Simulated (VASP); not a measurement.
Cr: workfunction calculation (part 2 of 2)

The same run, continued: Cr (slab, 12 atoms in the cell); Kohn-Sham DFT of a periodic cell, PBE, VASP PAW PBE potentials, recommended, no spin polarisation (VASP 6.6.1); cutoff 240 eV, 9×6×1 k-mesh, methfessel-paxton of 0.1 eV. 

Geometry of the input (Å; fractional positions):
```
3.8928  0.0000  0.0000
0.0000  5.5053  0.0000
0.0000  0.0000  24.5564
Cr 1.0000  0.7500  0.4178
Cr 0.5000  0.5000  0.4178
Cr 0.0000  0.2500  0.4178
Cr 0.5000  1.0000  0.4178
Cr 0.0000  0.5000  0.5000
Cr 0.5000  0.2500  0.5000
Cr 0.0000  0.0000  0.5000
Cr 0.5000  0.7500  0.5000
Cr 1.0000  0.2500  0.5822
Cr 0.5000  1.0000  0.5822
Cr 0.0000  0.7500  0.5822
Cr 0.5000  0.5000  0.5822
```

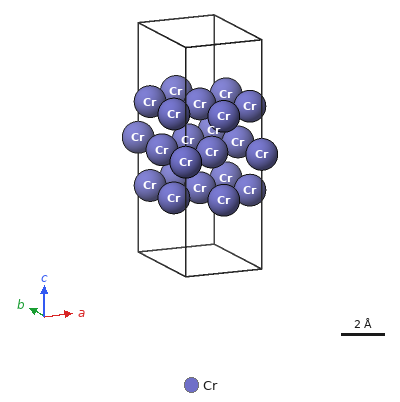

Figure 1. The structure (spheres-only view of the cell of the calculation, with the vacuum cut short, seen slightly off an axis).

## Parts of OUTCAR, continued
```
     80       0.0502     -0.00000
     81       0.0709     -0.00000
     82       0.2437     -0.00000
     83       0.5339     -0.00000
     84       0.5380     -0.00000

 k-point     2 :       0.1111    0.0000    0.0000
  band No.  band energies     occupation
      1     -44.4503      2.00000
      2     -44.2412      2.00000
      3     -44.2217      2.00000
      4     -44.2217      2.00000
      5     -44.0842      2.00000
      6     -44.0415      2.00000
      7     -44.0363      2.00000
      8     -44.0356      2.00000
      9     -44.0356      2.00000
     10     -43.9410      2.00000
     11     -43.8661      2.00000
     12     -43.8661      2.00000
     13     -43.8206      2.00000
     14     -43.7727      2.00000
     15     -43.7727      2.00000
     16     -43.6970      2.00000
     17     -43.6970      2.00000
     18     -43.6692      2.00000
     19     -43.6334      2.00000
     20     -43.6297      2.00000
     21     -43.6260      2.00000
     22     -43.6107      2.00000
     23     -43.6107      2.00000
     24     -43.5387      2.00000
     25     -43.5387      2.00000
     26     -43.4830      2.00000
     27     -43.4618      2.00000
     28     -43.4618      2.00000
     29     -43.4235      2.00000
     30     -43.4064      2.00000
     31     -43.4000      2.00000
     32     -43.4000      2.00000
     33     -43.2587      2.00000
     34     -43.2329      2.00000
     35     -43.0944      2.00000
     36     -43.0884      2.00000
     37      -7.7820      2.00000
     38      -5.8558      2.00000
     39      -5.1360      2.00000
     40      -5.0795      2.00000
     41      -4.7903      2.00000
     42      -4.6553      2.00000
     43      -4.4457      2.00000
     44      -4.4457      2.00000
     45      -4.1235      2.00000
     46      -3.9617      2.00000
     47      -3.9617      2.00000
     48      -3.3241      2.00000
     49      -3.3241      2.00000
     50      -3.1157      2.00000
     51      -2.9823      2.00000
     52      -2.9406      2.00000
     53      -2.9406      2.00000
     54      -2.8189      2.00000
     55      -2.8189      2.00000
     56      -2.4594      2.00000
     57      -2.2482      2.00000
     58      -2.2148      2.00000
     59      -2.2148      2.00000
     60      -2.0520      2.00000
     61      -2.0262      2.00000
     62      -2.0262      2.00000
     63      -1.8664      2.00000
     64      -1.8411      2.00000
     65      -1.6017      2.00000
     66      -1.6017      2.00000
     67      -1.3722      2.00000
     68      -1.3722      2.00000
     69      -1.3236      2.00000
     70      -0.8984      2.04878
     71      -0.8908      2.05570
     72      -0.8908      2.05570
     73      -0.7852      1.66949
     74      -0.7344      0.88416
     75      -0.5781     -0.04323
     76      -0.0479     -0.00000
     77      -0.0479     -0.00000
     78      -0.0152     -0.00000
     79       0.0516     -0.00000
     80       0.0874     -0.00000
     81       0.2975     -0.00000
     82       0.2975     -0.00000
     83       0.3092     -0.00000
     84       0.5044     -0.00000

 k-point     3 :       0.2222    0.0000    0.0000
  band No.  band energies     occupation
      1     -44.3646      2.00000
      2     -44.3339      2.00000
      3     -44.3339      2.00000
      4     -44.2026      2.00000
      5     -44.0997      2.00000
      6     -44.0997      2.00000
      7     -44.0282      2.00000
      8     -43.9994      2.00000
      9     -43.9758      2.00000
     10     -43.9443      2.00000
     11     -43.9222      2.00000
     12     -43.9222      2.00000
     13     -43.7992      2.00000
     14     -43.7656      2.00000
     15     -43.7656      2.00000
     16     -43.7123      2.00000
     17     -43.7123      2.00000
     18     -43.6695      2.00000
     19     -43.6422      2.00000
     20     -43.6413      2.00000
     21     -43.6413      2.00000
     22     -43.6294      2.00000
     23     -43.5895      2.00000
     24     -43.5101      2.00000
     25     -43.5101      2.00000
     26     -43.5082      2.00000
     27     -43.4767      2.00000
     28     -43.4093      2.00000
     29     -43.3431      2.00000
     30     -43.3431      2.00000
     31     -43.2932      2.00000
     32     -43.2932      2.00000
     33     -43.2912      2.00000
     34     -43.2665      2.00000
     35     -43.1826      2.00000
     36     -43.1744      2.00000
     37      -7.3705      2.00000
     38      -5.4803      2.00000
     39      -4.9455      2.00000
     40      -4.7950      2.00000
     41      -4.6493      2.00000
     42      -4.6391      2.00000
     43      -4.6391      2.00000
     44      -4.5082      2.00000
     45      -4.3087      2.00000
     46      -4.3087      2.00000
     47      -3.8684      2.00000
     48      -3.5484      2.00000
     49      -3.5484      2.00000
     50      -3.0615      2.00000
     51      -3.0278      2.00000
     52      -3.0278      2.00000
     53      -2.9231      2.00000
     54      -2.9231      2.00000
     55      -2.6495      2.00000
     56      -2.5712      2.00000
     57      -2.5712      2.00000
     58      -2.3354      2.00000
     59      -2.0284      2.00000
     60      -1.9933      2.00000
     61      -1.9933      2.00000
     62      -1.9435      2.00000
     63      -1.7483      2.00000
     64      -1.5482      2.00000
     65      -1.4868      2.00000
     66      -1.1768      2.00000
     67      -1.0344      2.00027
     68      -1.0344      2.00027
     69      -1.0252      2.00045
     70      -0.9782      2.00406
     71      -0.9782      2.00406
     72      -0.9486      2.01255
     73      -0.6582      0.00499
     74      -0.3216     -0.00000
     75      -0.3216     -0.00000
     76      -0.2179     -0.00000
     77      -0.1002     -0.00000
     78      -0.0960     -0.00000
     79      -0.0445     -0.00000
     80       0.1859     -0.00000
     81       0.1859     -0.00000
     82       0.1996     -0.00000
     83       0.4052     -0.00000
     84       0.6683     -0.00000

 k-point     4 :       0.3333    0.0000    0.0000
  band No.  band energies     occupation
      1     -44.4173      2.00000
      2     -44.4173      2.00000
      3     -44.2260      2.00000
      4     -44.1742      2.00000
      5     -44.1547      2.00000
      6     -44.1547      2.00000
      7     -44.0225      2.00000
      8     -44.0140      2.00000
      9     -44.0140      2.00000
     10     -43.9452      2.00000
     11     -43.8520      2.00000
     12     -43.8399      2.00000
     13     -43.7961      2.00000
     14     -43.7324      2.00000
     15     -43.7133      2.00000
     16     -43.7133      2.00000
     17     -43.7062      2.00000
     18     -43.7062      2.00000
     19     -43.6631      2.00000
     20     -43.6631      2.00000
     21     -43.6589      2.00000
     22     -43.6356      2.00000
     23     -43.5757      2.00000
     24     -43.5226      2.00000
     25     -43.4770      2.00000
     26     -43.4628      2.00000
     27     -43.4628      2.00000
     28     -43.4178      2.00000
     29     -43.3564      2.00000
     30     -43.3313      2.00000
     31     -43.3189      2.00000
     32     -43.3157      2.00000
     33     -43.2278      2.00000
     34     -43.2278      2.00000
     35     -43.2021      2.00000
     36     -43.2021      2.00000
     37      -6.7419      2.00000
     38      -4.9625      2.00000
     39      -4.9507      2.00000
     40      -4.8335      2.00000
     41      -4.8335      2.00000
     42      -4.5982      2.00000
     43      -4.5982      2.00000
     44      -4.4493      2.00000
     45      -4.3402      2.00000
     46      -4.2530      2.00000
     47      -3.6999      2.00000
     48      -3.6999      2.00000
     49      -3.4911      2.00000
     50      -3.1379      2.00000
     51      -3.1379      2.00000
     52      -3.1175      2.00000
     53      -3.1175      2.00000
     54      -2.9016      2.00000
     55      -2.8485      2.00000
     56      -2.8485      2.00000
     57      -2.2498      2.00000
     58      -2.1415      2.00000
     59      -2.1156      2.00000
     60      -1.8331      2.00000
     61      -1.8331      2.00000
     62      -1.7860      2.00000
     63      -1.6183      2.00000
     64      -1.5869      2.00000
     65      -1.4317      2.00000
     66      -1.1499      2.00000
     67      -1.0896      2.00001
     68      -1.0442      2.00016
     69      -0.7437      1.04056
     70      -0.7437      1.04056
     71      -0.6057     -0.06652
     72      -0.5812     -0.04601
     73      -0.4552     -0.00040
     74      -0.3209     -0.00000
     75      -0.2809     -0.00000
     76      -0.2809     -0.00000
     77      -0.2500     -0.00000
     78      -0.2237     -0.00000
     79      -0.2189     -0.00000
     80       0.2575     -0.00000
     81       0.2954     -0.00000
     82       0.3070     -0.00000
     83       0.3070     -0.00000
     84       0.5171     -0.00000

 k-point     5 :       0.4444    0.0000    0.0000
  band No.  band energies     occupation
      1     -44.4665      2.00000
      2     -44.4665      2.00000
      3     -44.1972      2.00000
      4     -44.1972      2.00000
      5     -44.1221      2.00000
      6     -44.0745      2.00000
      7     -44.0605      2.00000
      8     -44.0605      2.00000
      9     -44.0596      2.00000
     10     -43.8880      2.00000
     11     -43.8784      2.00000
     12     -43.7940      2.00000
     13     -43.7016      2.00000
     14     -43.7012      2.00000
     15     -43.7012      2.00000
     16     -43.7011      2.00000
     17     -43.6939      2.00000
     18     -43.6939      2.00000
     19     -43.6912      2.00000
     20     -43.6885      2.00000
     21     -43.6885      2.00000
     22     -43.6728      2.00000
     23     -43.5295      2.00000
     24     -43.5120      2.00000
     25     -43.4949      2.00000
     26     -43.4560      2.00000
     27     -43.4340      2.00000
     28     -43.4251      2.00000
     29     -43.4219      2.00000
     30     -43.4202      2.00000
     31     -43.4202      2.00000
     32     -43.3804      2.00000
     33     -43.1614      2.00000
     34     -43.1614      2.00000
     35     -43.1332      2.00000
     36     -43.1332      2.00000
     37      -6.0032      2.00000
     38      -5.3376      2.00000
     39      -4.9491      2.00000
     40      -4.9491      2.00000
     41      -4.7561      2.00000
     42      -4.7561      2.00000
     43      -4.4714      2.00000
     44      -4.3169      2.00000
     45      -3.9884      2.00000
     46      -3.9833      2.00000
     47      -3.7737      2.00000
     48      -3.7737      2.00000
     49      -3.2744      2.00000
     50      -3.2744      2.00000
     51      -3.1608      2.00000
     52      -3.1608      2.00000
     53      -3.0686      2.00000
     54      -3.0018      2.00000
     55      -3.0018      2.00000
     56      -2.6681      2.00000
     57      -2.6000      2.00000
     58      -2.1963      2.00000
     59      -1.9031      2.00000
     60      -1.7122      2.00000
     61      -1.7122      2.00000
     62      -1.6587      2.00000
     63      -1.4390      2.00000
     64      -1.4254      2.00000
     65      -1.3446      2.00000
     66      -1.3076      2.00000
     67      -1.0247      2.00046
     68      -0.9516      2.01130
     69      -0.7604      1.31672
     70      -0.7472      1.10041
     71      -0.6045     -0.06575
     72      -0.6045     -0.06575
     73      -0.5994     -0.06216
     74      -0.4833     -0.00161
     75      -0.4474     -0.00026
     76      -0.4151     -0.00004
     77      -0.3817     -0.00000
     78      -0.2330     -0.00000
     79       0.0033     -0.00000
     80       0.1314     -0.00000
     81       0.1511     -0.00000
     82       0.2309     -0.00000
     83       0.2309     -0.00000
     84       0.4494     -0.00000

 [... the levels of 14 k-points are left out ...]

 k-point    20 :       0.4444    0.5000    0.0000
  band No.  band energies     occupation
      1     -44.3255      2.00000
      2     -44.3255      2.00000
      3     -44.2475      2.00000
      4     -44.2475      2.00000
      5     -44.1055      2.00000
      6     -44.1055      2.00000
      7     -44.1018      2.00000
      8     -44.1018      2.00000
      9     -43.9476      2.00000
     10     -43.9476      2.00000
     11     -43.8559      2.00000
     12     -43.8559      2.00000
     13     -43.8394      2.00000
     14     -43.8394      2.00000
     15     -43.7990      2.00000
     16     -43.7990      2.00000
     17     -43.7295      2.00000
     18     -43.7295      2.00000
     19     -43.6933      2.00000
     20     -43.6933      2.00000
     21     -43.5669      2.00000
     22     -43.5669      2.00000
     23     -43.5164      2.00000
     24     -43.5164      2.00000
     25     -43.5155      2.00000
     26     -43.5155      2.00000
     27     -43.4977      2.00000
     28     -43.4977      2.00000
     29     -43.3146      2.00000
     30     -43.3146      2.00000
     31     -43.3034      2.00000
     32     -43.3034      2.00000
     33     -43.2199      2.00000
     34     -43.2199      2.00000
     35     -43.2127      2.00000
     36     -43.2127      2.00000
     37      -5.2309      2.00000
     38      -5.2309      2.00000
     39      -4.6723      2.00000
     40      -4.6723      2.00000
     41      -4.4275      2.00000
     42      -4.4275      2.00000
     43      -4.3451      2.00000
     44      -4.3451      2.00000
     45      -3.2940      2.00000
     46      -3.2940      2.00000
     47      -3.2888      2.00000
     48      -3.2888      2.00000
     49      -2.9617      2.00000
     50      -2.9617      2.00000
     51      -2.8554      2.00000
     52      -2.8554      2.00000
     53      -2.8267      2.00000
     54      -2.8267      2.00000
     55      -2.6718      2.00000
     56      -2.6718      2.00000
     57      -2.5925      2.00000
     58      -2.5925      2.00000
     59      -2.5519      2.00000
     60      -2.5519      2.00000
     61      -2.4869      2.00000
     62      -2.4869      2.00000
     63      -2.3379      2.00000
     64      -2.3379      2.00000
     65      -1.8504      2.00000
     66      -1.8504      2.00000
     67      -1.8334      2.00000
     68      -1.8334      2.00000
     69      -1.8042      2.00000
     70      -1.8042      2.00000
     71      -1.6477      2.00000
     72      -1.6477      2.00000
     73      -0.0586     -0.00000
     74      -0.0586     -0.00000
     75      -0.0030     -0.00000
     76      -0.0030     -0.00000
     77       0.0269     -0.00000
     78       0.0269     -0.00000
     79       0.0880     -0.00000
     80       0.0880     -0.00000
     81       0.1841     -0.00000
     82       0.1841     -0.00000
     83       0.2599     -0.00000
     84       0.2600     -0.00000
 [bands above 84 left out]

------------------------ aborting loop because EDIFF is reached ----------------------------------------

  FORCE on cell =-STRESS in cart. coord.  units (eV):
  Direction    XX          YY          ZZ          XY          YZ          ZX
  --------------------------------------------------------------------------------------
  Hartree103862.85322103745.70361************    -0.00000    -0.00000    -0.00000
  -------------------------------------------------------------------------------------
  Total      -39.0190116    -35.4010041    -40.9586630      0.0000000      0.0000000      0.0000000
  in kB     -118.7894688   -107.7748077   -124.6945432      0.0000000      0.0000000      0.0000000
  external PRESSURE =    -117.0862732 kB  Pullay stress =       0.0000000 kB

 VOLUME and BASIS-vectors are now :
 -----------------------------------------------------------------------------
  energy-cutoff  :      240.00
  volume of cell :      526.27
      direct lattice vectors                 reciprocal lattice vectors
     3.892820830  0.000000000  0.000000000     0.256883130  0.000000000  0.000000000
     0.000000000  5.505280000  0.000000000     0.000000000  0.181643804  0.000000000
     0.000000000  0.000000000 24.556421430     0.000000000  0.000000000  0.040722546

 POSITION                                       TOTAL-FORCE (eV/Angst)
 -----------------------------------------------------------------------------------
      0.00000      4.12896     10.25919        -0.000000      0.000000     -0.001562
      1.94641      2.75264     10.25919        -0.000000      0.000000     -0.001562
      0.00000      1.37632     10.25919         0.000000     -0.000000     -0.001562
      1.94641      0.00000     10.25919        -0.000000      0.000000     -0.001562
      0.00000      2.75264     12.27821        -0.000000     -0.000000     -0.000000
      1.94641      1.37632     12.27821        -0.000000     -0.000000     -0.000000
      0.00000      0.00000     12.27821        -0.000000     -0.000000      0.000000
      1.94641      4.12896     12.27821        -0.000000     -0.000000     -0.000000
      0.00000      1.37632     14.29723        -0.000000     -0.000000      0.001562
      1.94641      0.00000     14.29723         0.000000      0.000000      0.001562
      0.00000      4.12896     14.29723         0.000000      0.000000      0.001562
      1.94641      2.75264     14.29723         0.000000     -0.000000      0.001562
 -----------------------------------------------------------------------------------
    total drift:                               -0.000000      0.000000      0.000000

  FREE ENERGIE OF THE ION-ELECTRON SYSTEM (eV)
  ---------------------------------------------------
  free  energy   TOTEN  =      -103.3459176729 eV

  energy  without entropy=     -103.3466103132  energy(sigma->0) =     -103.34614855

 vacuum level on the upper side and lower side of the slab         4.279         4.279
```

## CONTCAR
```
Cr
   1.00000000000000
     3.8928208299999998    0.0000000000000000    0.0000000000000000
     0.0000000000000000    5.5052800000000000    0.0000000000000000
     0.0000000000000000    0.0000000000000000   24.5564214300000003
  Cr
    12
Direct
     0.0000000000000000    0.7500000000000000    0.4177804233286082
     0.5000000000000000    0.5000000000000000    0.4177804233286082
     0.0000000000000000    0.2500000000000000    0.4177804233286082
     0.5000000000000000    0.0000000000000000    0.4177804233286082
     0.0000000000000000    0.5000000000000000    0.5000000000000000
     0.5000000000000000    0.2500000000000000    0.5000000000000000
     0.0000000000000000    0.0000000000000000    0.5000000000000000
     0.5000000000000000    0.7500000000000000    0.5000000000000000
     0.0000000000000000    0.2500000000000000    0.5822195766713918
     0.5000000000000000    0.0000000000000000    0.5822195766713918
     0.0000000000000000    0.7500000000000000    0.5822195766713918
     0.5000000000000000    0.5000000000000000    0.5822195766713918

  0.00000000E+00  0.00000000E+00  0.00000000E+00
  0.00000000E+00  0.00000000E+00  0.00000000E+00
  0.00000000E+00  0.00000000E+00  0.00000000E+00
  0.00000000E+00  0.00000000E+00  0.00000000E+00
  0.00000000E+00  0.00000000E+00  0.00000000E+00
  0.00000000E+00  0.00000000E+00  0.00000000E+00
  0.00000000E+00  0.00000000E+00  0.00000000E+00
  0.00000000E+00  0.00000000E+00  0.00000000E+00
  0.00000000E+00  0.00000000E+00  0.00000000E+00
  0.00000000E+00  0.00000000E+00  0.00000000E+00
  0.00000000E+00  0.00000000E+00  0.00000000E+00
  0.00000000E+00  0.00000000E+00  0.00000000E+00
```

Time and hardware: the VASP run behind this took 86 s on 4 MPI ranks of Intel Xeon 6975P-C (Granite Rapids). Command: `mpirun -np 4 vasp_std > vasp.out`. The host was shared with other jobs.

Checking the settings:

There is a fault in the input of the VASP run above. ENCUT = 240 eV lies below the default cutoff (ENMAX) of the Cr_pv potential. An incomplete basis shows most in the stress, where it acts as a false pressure (Pulay stress), and so also in a relaxed cell. The usual choice for stresses is about 1.3 times the largest ENMAX.

So the calculation was run again with this line in the INCAR, all else as before:

```
ENCUT = 350
```

|  | first run | second run |
| --- | --- | --- |
| pressure (GPa) | -11.71 | 0.66 |
| largest force on an atom (eV/Å) | 0.002 | 0.018 |

With the change the pressure rises by 12.37 GPa. As far as this setting goes, the second run's values are the better ones. The other settings and the input cell are as before, and weren't tested.

Both runs used VASP 6.6.1, the later one in a build with local bug fixes that don't change this comparison. The second took 11 min on one core of an Intel Xeon 6975P-C, on a shared host.
